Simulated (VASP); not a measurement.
# Run report: InGa3N4, geometry relaxation (part 2 of 5)

InGa3N4 (Cm, 8 atoms in the cell); Kohn-Sham DFT of a periodic cell, LDA, VASP PAW LDA potentials, recommended, no spin polarisation (VASP 6.6.1); cutoff 300 eV, 6×4×6 k-mesh, Gaussian smearing of 0.02 eV. 

Geometry of the input (Å; fractional positions):
```
-1.6384  2.8378  0.0000
-4.9153  -2.8378  0.0000
3.2769  0.0000  5.3355
In 0.2495  0.9162  0.4991
Ga 0.7495  0.4162  0.4991
Ga 0.4995  0.8329  0.9991
Ga 0.9995  0.3329  0.9991
N  0.9380  0.6046  0.8759
N  0.4380  0.1046  0.8759
N  0.1880  0.5213  0.3759
N  0.6880  0.0213  0.3759
```

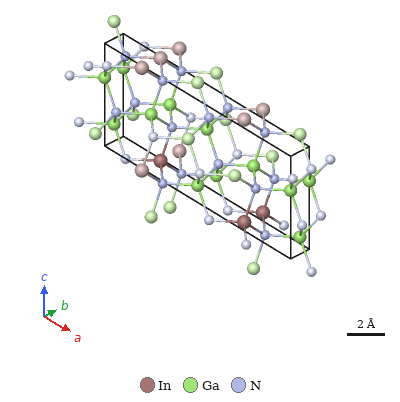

Figure 1. The input geometry (ball-and-stick view of the cell 2 times as large as that of the calculation, set on its symmetry axes, seen slightly off an axis; neighbours outside the cell are drawn fainter). An atom can appear more than once, as a periodic image.

## OSZICAR, continued
```
RMM:   8    -0.544921719547E+02    0.19157E-06   -0.15911E-05  4460   0.246E-02    0.130E-02
RMM:   9    -0.544921727459E+02   -0.79115E-06   -0.85565E-06  3494   0.155E-02
   8 F= -.54492173E+02 E0= -.54492173E+02  d E =-.112826E-01
       N       E                     dE             d eps       ncg     rms          rms(c)
DAV:   1    -0.544989385746E+02   -0.67666E-02   -0.14825E+00  4978   0.943E+00    0.734E-01
RMM:   2    -0.544970568445E+02    0.18817E-02   -0.83628E-02  5016   0.270E+00    0.313E-01
RMM:   3    -0.544973404187E+02   -0.28357E-03   -0.26502E-02  5348   0.129E+00    0.962E-02
RMM:   4    -0.544980647251E+02   -0.72431E-03   -0.86168E-03  5898   0.600E-01    0.129E-01
RMM:   5    -0.544982265723E+02   -0.16185E-03   -0.13994E-03  6133   0.230E-01    0.173E-01
RMM:   6    -0.544981023246E+02    0.12425E-03   -0.42253E-04  5024   0.163E-01    0.158E-01
RMM:   7    -0.544980853835E+02    0.16941E-04   -0.15722E-04  5375   0.825E-02    0.143E-01
RMM:   8    -0.544980912099E+02   -0.58263E-05   -0.67439E-05  5796   0.444E-02    0.159E-01
RMM:   9    -0.544980665859E+02    0.24624E-04   -0.47722E-05  5073   0.477E-02    0.132E-01
RMM:  10    -0.544980548990E+02    0.11687E-04   -0.39438E-05  4823   0.428E-02    0.108E-01
RMM:  11    -0.544980501540E+02    0.47450E-05   -0.28077E-05  4897   0.425E-02    0.854E-02
RMM:  12    -0.544980516797E+02   -0.15257E-05   -0.82026E-06  3949   0.259E-02    0.932E-02
RMM:  13    -0.544980517477E+02   -0.68067E-07   -0.33741E-06  3083   0.898E-03
   9 F= -.54498052E+02 E0= -.54498052E+02  d E =-.587900E-02
       N       E                     dE             d eps       ncg     rms          rms(c)
DAV:   1    -0.544995737313E+02   -0.15221E-02   -0.73870E-01  5136   0.668E+00    0.482E-01
RMM:   2    -0.544984693557E+02    0.11044E-02   -0.39864E-02  5002   0.184E+00    0.202E-01
RMM:   3    -0.544986202056E+02   -0.15085E-03   -0.12905E-02  5363   0.883E-01    0.772E-02
RMM:   4    -0.544989654619E+02   -0.34526E-03   -0.40621E-03  5918   0.412E-01    0.995E-02
RMM:   5    -0.544990605423E+02   -0.95080E-04   -0.68126E-04  6108   0.157E-01    0.139E-01
RMM:   6    -0.544989588355E+02    0.10171E-03   -0.21335E-04  4990   0.128E-01    0.850E-02
RMM:   7    -0.544989533322E+02    0.55033E-05   -0.75224E-05  5651   0.550E-02    0.707E-02
RMM:   8    -0.544989559888E+02   -0.26566E-05   -0.24374E-05  4733   0.297E-02    0.821E-02
RMM:   9    -0.544989478823E+02    0.81065E-05   -0.24503E-05  5052   0.389E-02    0.536E-02
RMM:  10    -0.544989465807E+02    0.13016E-05   -0.11276E-05  4137   0.204E-02    0.373E-02
RMM:  11    -0.544989465970E+02   -0.16347E-07   -0.41479E-06  3368   0.121E-02
  10 F= -.54498947E+02 E0= -.54498947E+02  d E =-.677385E-02
       N       E                     dE             d eps       ncg     rms          rms(c)
DAV:   1    -0.545005673620E+02   -0.16208E-02   -0.79995E-01  4261   0.534E+00    0.312E-01
RMM:   2    -0.545020513564E+02   -0.14840E-02   -0.23564E-02  5200   0.145E+00    0.140E-01
RMM:   3    -0.545025570765E+02   -0.50572E-03   -0.87816E-03  5800   0.715E-01    0.465E-02
RMM:   4    -0.545026995994E+02   -0.14252E-03   -0.16911E-03  5899   0.291E-01    0.629E-02
RMM:   5    -0.545027262628E+02   -0.26663E-04   -0.32224E-04  6016   0.118E-01    0.733E-02
RMM:   6    -0.545027390988E+02   -0.12836E-04   -0.12067E-04  5077   0.772E-02    0.112E-01
RMM:   7    -0.545027269935E+02    0.12105E-04   -0.80393E-05  4955   0.769E-02    0.712E-02
RMM:   8    -0.545032339127E+02   -0.50692E-03   -0.20306E-03  7063   0.394E-01    0.267E-01
RMM:   9    -0.545028573905E+02    0.37652E-03   -0.45861E-04  5695   0.205E-01    0.148E-01
RMM:  10    -0.545027612963E+02    0.96094E-04   -0.13837E-04  4926   0.105E-01    0.845E-02
RMM:  11    -0.545027497364E+02    0.11560E-04   -0.21345E-05  4675   0.349E-02    0.711E-02
RMM:  12    -0.545027254169E+02    0.24319E-04   -0.52452E-05  5030   0.618E-02    0.287E-02
RMM:  13    -0.545027223308E+02    0.30861E-05   -0.17542E-05  4561   0.325E-02    0.887E-03
RMM:  14    -0.545027225076E+02   -0.17671E-06   -0.42866E-06  3284   0.144E-02
  11 F= -.54502723E+02 E0= -.54502723E+02  d E =-.377591E-02
       N       E                     dE             d eps       ncg     rms          rms(c)
DAV:   1    -0.544977782714E+02    0.49441E-02   -0.29846E+00  4213   0.104E+01    0.554E-01
RMM:   2    -0.545033829646E+02   -0.56047E-02   -0.89206E-02  5160   0.285E+00    0.246E-01
RMM:   3    -0.545053546593E+02   -0.19717E-02   -0.33160E-02  5803   0.140E+00    0.929E-02
RMM:   4    -0.545058735138E+02   -0.51885E-03   -0.62628E-03  5931   0.561E-01    0.122E-01
RMM:   5    -0.545059697066E+02   -0.96193E-04   -0.11859E-03  6021   0.227E-01    0.140E-01
RMM:   6    -0.545060189590E+02   -0.49252E-04   -0.43707E-04  5070   0.146E-01    0.216E-01
RMM:   7    -0.545061973038E+02   -0.17834E-03   -0.19624E-03  5165   0.407E-01    0.108E-01
RMM:   8    -0.545064901509E+02   -0.29285E-03   -0.48791E-04  4942   0.176E-01    0.256E-01
RMM:   9    -0.545061821305E+02    0.30802E-03   -0.25110E-04  4889   0.150E-01    0.175E-01
RMM:  10    -0.545060593276E+02    0.12280E-03   -0.13810E-04  4981   0.103E-01    0.124E-01
RMM:  11    -0.545059777919E+02    0.81536E-04   -0.13045E-04  4894   0.995E-02    0.686E-02
RMM:  12    -0.545059518135E+02    0.25978E-04   -0.89570E-05  4928   0.798E-02    0.237E-02
RMM:  13    -0.545059535951E+02   -0.17816E-05   -0.13417E-05  4722   0.243E-02    0.209E-02
RMM:  14    -0.545059519281E+02    0.16669E-05   -0.63355E-06  3878   0.192E-02    0.111E-02
RMM:  15    -0.545059515448E+02    0.38329E-06   -0.10907E-05  4118   0.283E-02    0.173E-02
RMM:  16    -0.545059518511E+02   -0.30630E-06   -0.23523E-06  2771   0.110E-02
  12 F= -.54505952E+02 E0= -.54505952E+02  d E =-.700525E-02
       N       E                     dE             d eps       ncg     rms          rms(c)
DAV:   1    -0.545062969340E+02   -0.34539E-03   -0.15397E-01  5072   0.234E+00    0.177E-01
RMM:   2    -0.545066744309E+02   -0.37750E-03   -0.62211E-03  5198   0.675E-01    0.731E-02
RMM:   3    -0.545067902532E+02   -0.11582E-03   -0.19937E-03  5829   0.327E-01    0.259E-02
RMM:   4    -0.545068249468E+02   -0.34694E-04   -0.40717E-04  6012   0.135E-01    0.383E-02
RMM:   5    -0.545068308117E+02   -0.58649E-05   -0.60636E-05  5962   0.520E-02    0.483E-02
RMM:   6    -0.545068302119E+02    0.59986E-06   -0.27546E-05  4917   0.429E-02    0.484E-02
RMM:   7    -0.545068308693E+02   -0.65747E-06   -0.10512E-05  4458   0.219E-02    0.429E-02
RMM:   8    -0.545068310681E+02   -0.19878E-06   -0.37080E-06  3269   0.132E-02
  13 F= -.54506831E+02 E0= -.54506831E+02  d E =-.879217E-03
       N       E                     dE             d eps       ncg     rms          rms(c)
DAV:   1    -0.545068560693E+02   -0.25200E-04   -0.16725E-03  4985   0.246E-01    0.300E-02
RMM:   2    -0.545068605693E+02   -0.44999E-05   -0.63567E-05  4925   0.737E-02    0.196E-02
RMM:   3    -0.545068626956E+02   -0.21264E-05   -0.29471E-05  5345   0.367E-02    0.804E-03
RMM:   4    -0.545068629907E+02   -0.29502E-06   -0.38737E-06  3035   0.153E-02
  14 F= -.54506863E+02 E0= -.54506863E+02  d E =-.911140E-03
       N       E                     dE             d eps       ncg     rms          rms(c)
DAV:   1    -0.545068802991E+02   -0.17603E-04   -0.66397E-03  4615   0.487E-01    0.330E-02
RMM:   2    -0.545068985043E+02   -0.18205E-04   -0.28157E-04  5235   0.146E-01    0.130E-02
RMM:   3    -0.545069039865E+02   -0.54823E-05   -0.92049E-05  5793   0.716E-02    0.608E-03
RMM:   4    -0.545069055709E+02   -0.15844E-05   -0.19350E-05  4892   0.295E-02    0.833E-03
RMM:   5    -0.545069058565E+02   -0.28557E-06   -0.35020E-06  3086   0.149E-02
  15 F= -.54506906E+02 E0= -.54506906E+02  d E =-.954005E-03
       N       E                     dE             d eps       ncg     rms          rms(c)
DAV:   1    -0.545085747209E+02   -0.16691E-02   -0.95102E-02  5962   0.306E+00    0.293E-01
RMM:   2    -0.545074989872E+02    0.10757E-02   -0.67090E-03  4974   0.727E-01    0.134E-01
RMM:   3    -0.545072947098E+02    0.20428E-03   -0.25172E-03  5213   0.375E-01    0.390E-02
RMM:   4    -0.545073362797E+02   -0.41570E-04   -0.71130E-04  5917   0.172E-01    0.435E-02
RMM:   5    -0.545073373861E+02   -0.11064E-05   -0.10411E-04  6034   0.667E-02    0.393E-02
RMM:   6    -0.545073324414E+02    0.49447E-05   -0.23172E-05  4892   0.346E-02    0.148E-02
RMM:   7    -0.545073297681E+02    0.26733E-05   -0.14153E-05  4485   0.249E-02    0.505E-03
RMM:   8    -0.545073298068E+02   -0.38726E-07   -0.46919E-06  3351   0.148E-02
  16 F= -.54507330E+02 E0= -.54507330E+02  d E =-.423950E-03
       N       E                     dE             d eps       ncg     rms          rms(c)
DAV:   1    -0.545073474407E+02   -0.17673E-04   -0.89839E-04  6254   0.298E-01    0.241E-02
RMM:   2    -0.545073388567E+02    0.85840E-05   -0.62237E-05  4925   0.697E-02    0.117E-02
RMM:   3    -0.545073370484E+02    0.18084E-05   -0.21613E-05  4678   0.348E-02    0.576E-03
RMM:   4    -0.545073372949E+02   -0.24655E-06   -0.62818E-06  3427   0.173E-02
  17 F= -.54507337E+02 E0= -.54507337E+02  d E =-.431438E-03
       N       E                     dE             d eps       ncg     rms          rms(c)
DAV:   1    -0.545078526042E+02   -0.51556E-03   -0.31704E-02  4814   0.126E+00    0.151E-01
RMM:   2    -0.545076194644E+02    0.23314E-03   -0.19899E-03  5062   0.427E-01    0.783E-02
RMM:   3    -0.545075008122E+02    0.11865E-03   -0.69532E-04  5348   0.192E-01    0.195E-02
RMM:   4    -0.545075119035E+02   -0.11091E-04   -0.19491E-04  5816   0.956E-02    0.174E-02
RMM:   5    -0.545075138048E+02   -0.19013E-05   -0.33496E-05  5404   0.383E-02    0.124E-02
RMM:   6    -0.545075142107E+02   -0.40592E-06   -0.10834E-05  3962   0.227E-02    0.248E-03
RMM:   7    -0.545075143891E+02   -0.17843E-06   -0.51417E-06  3225   0.135E-02
  18 F= -.54507514E+02 E0= -.54507514E+02  d E =-.177094E-03
       N       E                     dE             d eps       ncg     rms          rms(c)
DAV:   1    -0.545075621493E+02   -0.47939E-04   -0.31773E-03  5366   0.397E-01    0.451E-02
RMM:   2    -0.545075385205E+02    0.23629E-04   -0.18686E-04  5038   0.129E-01    0.233E-02
RMM:   3    -0.545075275510E+02    0.10969E-04   -0.67796E-05  5332   0.583E-02    0.713E-03
RMM:   4    -0.545075285013E+02   -0.95022E-06   -0.18409E-05  4976   0.290E-02    0.621E-03
RMM:   5    -0.545075286307E+02   -0.12944E-06   -0.30211E-06  3027   0.129E-02
  19 F= -.54507529E+02 E0= -.54507529E+02  d E =-.191336E-03
       N       E                     dE             d eps       ncg     rms          rms(c)
DAV:   1    -0.545075639120E+02   -0.35411E-04   -0.24153E-02  4228   0.850E-01    0.447E-02
RMM:   2    -0.545076086638E+02   -0.44752E-04   -0.61340E-04  5097   0.229E-01    0.202E-02
RMM:   3    -0.545076254999E+02   -0.16836E-04   -0.25921E-04  5852   0.112E-01    0.924E-03
RMM:   4    -0.545076288568E+02   -0.33569E-05   -0.38185E-05  5176   0.408E-02    0.106E-02
RMM:   5    -0.545076294304E+02   -0.57358E-06   -0.93468E-06  3937   0.237E-02
  20 F= -.54507629E+02 E0= -.54507629E+02  d E =-.100800E-03
```

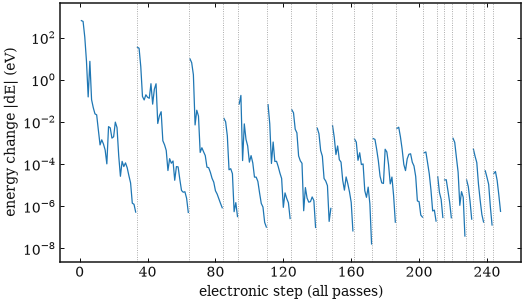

Figure 2. Convergence of the self-consistent field: energy change |dE| against the electronic step. Each stretch between dotted lines is the SCF of one geometry step of a relaxation. The 20 ionic steps take 4 to 33 electronic steps each. The density is held fixed in the first few steps, and dE rises again when its update begins.

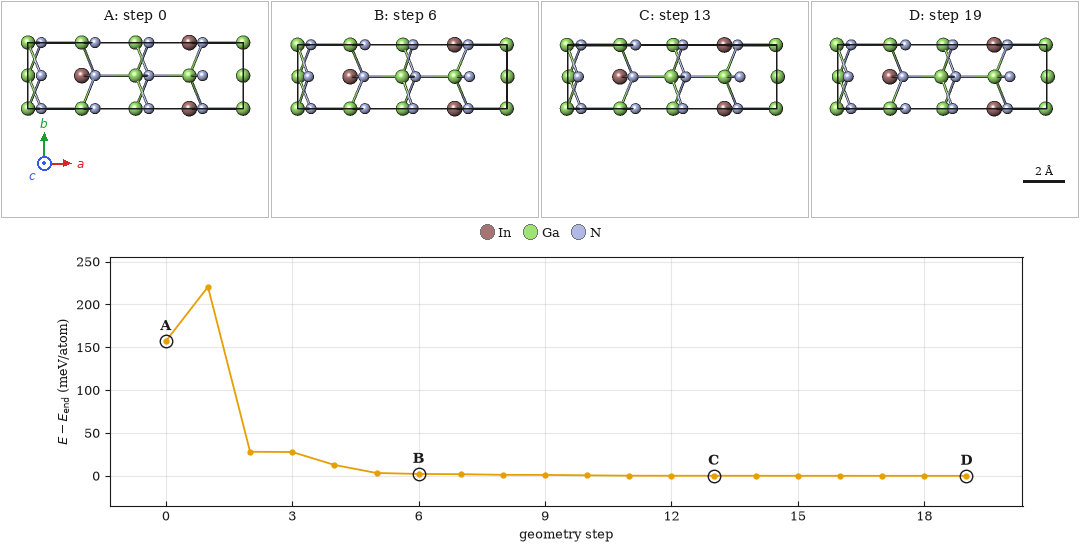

Figure 3. Frames of the relaxation (ball-and-stick view of the cell 2 times as large as that of the calculation, set on its symmetry axes, along the c axis) above the curves, on which the letters mark them (steps are counted from 0).

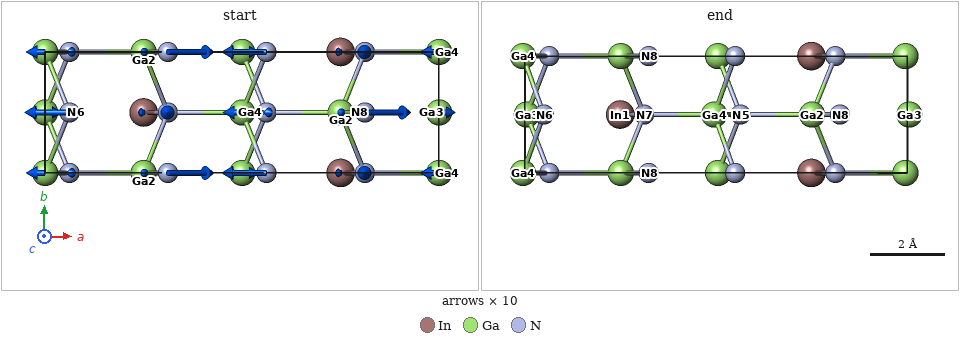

Figure 4. Before (left) and after (right) the relaxation, at one scale (ball-and-stick view of the cell 2 times as large as that of the calculation, set on its symmetry axes, along the c axis). The blue arrows give the displacements (without the part carried along by the change of the cell), magnified 10 times. N8 moves most relative to the cell: 0.16 Å. Largest moves by element: N 0.16 Å, Ga 0.05 Å, In 0.02 Å. Cell: a 12.087 → 11.736 Å (−2.9 %), b 3.277 → 3.165 Å (−3.4 %), c 5.676 → 5.495 Å (−3.2 %). Volume −9.3 %. Among the contacts that change: Ga3–N8 2.011 → 1.873 Å, Ga2–N8 2.003 → 1.867 Å, Ga4–N7 2.011 → 1.902 Å, Ga2–N7 2.003 → 1.897 Å. Among the angles that change: N6–Ga3–N8 109.2° → 101.2°, Ga2–N8–Ga3 109.2° → 116.9°, N8–In1–N8 109.8° → 102.3°. The space group stays Cm (No. 8). The energy falls by 157 meV per atom in 19 geometry steps. Largest force component: 2.8 eV/Å at the start, 0.012 eV/Å at the end. (Atoms are counted from 1 in the order of the input.)

## Parts of OUTCAR
```
PREC = Accurate
   ENCUT = 300
   EDIFF = 1E-6
   ISMEAR = 0
   LREAL = False
   LASPH = True
   NELM = 80
   ISIF = 3
   GGA = CA
   IBRION = 2
   NSW = 40
   EDIFFG = -0.02

 ion  position               nearest neighbor table
   1  0.250  0.916  0.499-   8 2.00   7 2.00   8 2.00   6 2.01   3 3.27   3 3.27   4 3.27   4 3.27
                             3 3.27   4 3.27   2 3.28   2 3.28   2 3.28   2 3.28
   2  0.750  0.416  0.499-   7 2.00   8 2.00   7 2.00   5 2.01   1 3.28   1 3.28   1 3.28   1 3.28

   3  0.500  0.833  0.999-   6 2.00   5 2.00   5 2.00   8 2.01   1 3.27   1 3.27   1 3.27
   4  1.000  0.333  0.999-   5 2.00   6 2.00   6 2.00   7 2.01   1 3.27   1 3.27   1 3.27
   5  0.938  0.605  0.876-   4 2.00   3 2.00   3 2.00   2 2.01
   6  0.438  0.105  0.876-   3 2.00   4 2.00   4 2.00   1 2.01
   7  0.188  0.521  0.376-   2 2.00   1 2.00   2 2.00   4 2.01
   8  0.688  0.021  0.376-   1 2.00   2 2.00   1 2.00   3 2.01

  LATTYP: Found a body centered orthorhombic cell.
 ALAT       =     3.2768526257
 B/A-ratio  =     1.7320508082
 C/A-ratio  =     3.2564882889

  Lattice vectors:

 A1 = (  -3.2768526200,   0.0000000000,  -5.3355161000)
 A2 = (   3.2768526300,   0.0000000000,  -5.3355161000)
 A3 = (  -1.6384263200,  -2.8378376200,   5.3355161000)

Analysis of symmetry for initial positions (statically):
=====================================================================
 Subroutine PRICEL returns:
 Original cell was already a primitive cell.

 Routine SETGRP: Setting up the symmetry group for a
 body centered orthorhombic supercell.

 Subroutine GETGRP returns: Found  2 space group operations
 (whereof  2 operations were pure point group operations)
 out of a pool of  8 trial point group operations.

The static configuration has the point symmetry C_1h.

Analysis of symmetry for dynamics (positions and initial velocities):
=====================================================================
 Subroutine PRICEL returns:
 Original cell was already a primitive cell.

 Routine SETGRP: Setting up the symmetry group for a
 body centered orthorhombic supercell.

 Subroutine GETGRP returns: Found  2 space group operations
 (whereof  2 operations were pure point group operations)
 out of a pool of  8 trial point group operations.

The dynamic configuration has the point symmetry C_1h.

 Subroutine INISYM returns: Found  2 space group operations
 (whereof  2 operations are pure point group operations),
 and found     1 'primitive' translations

----------------------------------------------------------------------------------------

                                     Primitive cell

  volume of cell :      99.2318

  direct lattice vectors                    reciprocal lattice vectors
    -1.638426310  2.837837620  0.000000000    -0.152585440  0.264285735  0.093711647
    -4.915278940 -2.837837620  0.000000000    -0.152585440 -0.088095245  0.093711647
     3.276852620  0.000000000  5.335516100     0.000000000  0.000000000  0.187423294

  length of vectors
     3.276852626  5.675675239  6.261429162     0.319235241  0.199561924  0.187423294

  position of ions in fractional coordinates (direct lattice)
     0.249541850  0.916208520  0.499083710
     0.749541850  0.416208520  0.499083710
     0.499541860  0.832875190  0.999083710
     0.999541860  0.332875190  0.999083710
     0.937958140  0.604624810  0.875916290
     0.437958140  0.104624810  0.875916290
     0.187958150  0.521291480  0.375916290
     0.687958150  0.021291480  0.375916290
```

(Continued in part 3 of 5.)

Cost: the LDA cell relaxation behind this (8 atoms in its input) took 16 min of wall time on 2 MPI ranks of Intel Xeon Platinum 8259CL (Skylake/Cascade Lake). The command was `mpirun -np 2 vasp_std > vasp.out`. The host was shared, so the time is rough.

Follow-up:

A setting needs another look in the VASP run above. ENCUT = 300 eV lies below the default cutoff (ENMAX) of the N potential. An incomplete basis shows most in the stress, where it acts as a false pressure (Pulay stress), and so also in a relaxed cell. The usual choice for stresses is about 1.3 times the largest ENMAX.

The run was repeated with this line in the INCAR, all else as before:

```
ENCUT = 520
```

|  | first run | second run |
| --- | --- | --- |
| relaxed volume per atom (Å³) | 11.25 | 12.06 |
| relaxed length of the first cell vector (Å) | 3.165 | 3.238 |
| relaxed length of the second cell vector (Å) | 5.495 | 5.629 |
| relaxed length of the third cell vector (Å) | 6.078 | 6.221 |
| gap on the k mesh (eV) | 1.43 | 1.16 |

With the change the relaxed volume per atom grows by 0.81 Å³ (7.2 %) and the gap falls by 0.27 eV. As far as this setting goes, the second run's values are the better ones. The other settings and the input cell are as before, and weren't tested. The table's cell vectors are those of the input file, which needn't be the axes named or drawn above.

Both runs used VASP 6.6.1, the later one in a build with local bug fixes that don't change this comparison. The second took 48 min on one core of an Intel Xeon Platinum 8259CL, on a shared host.
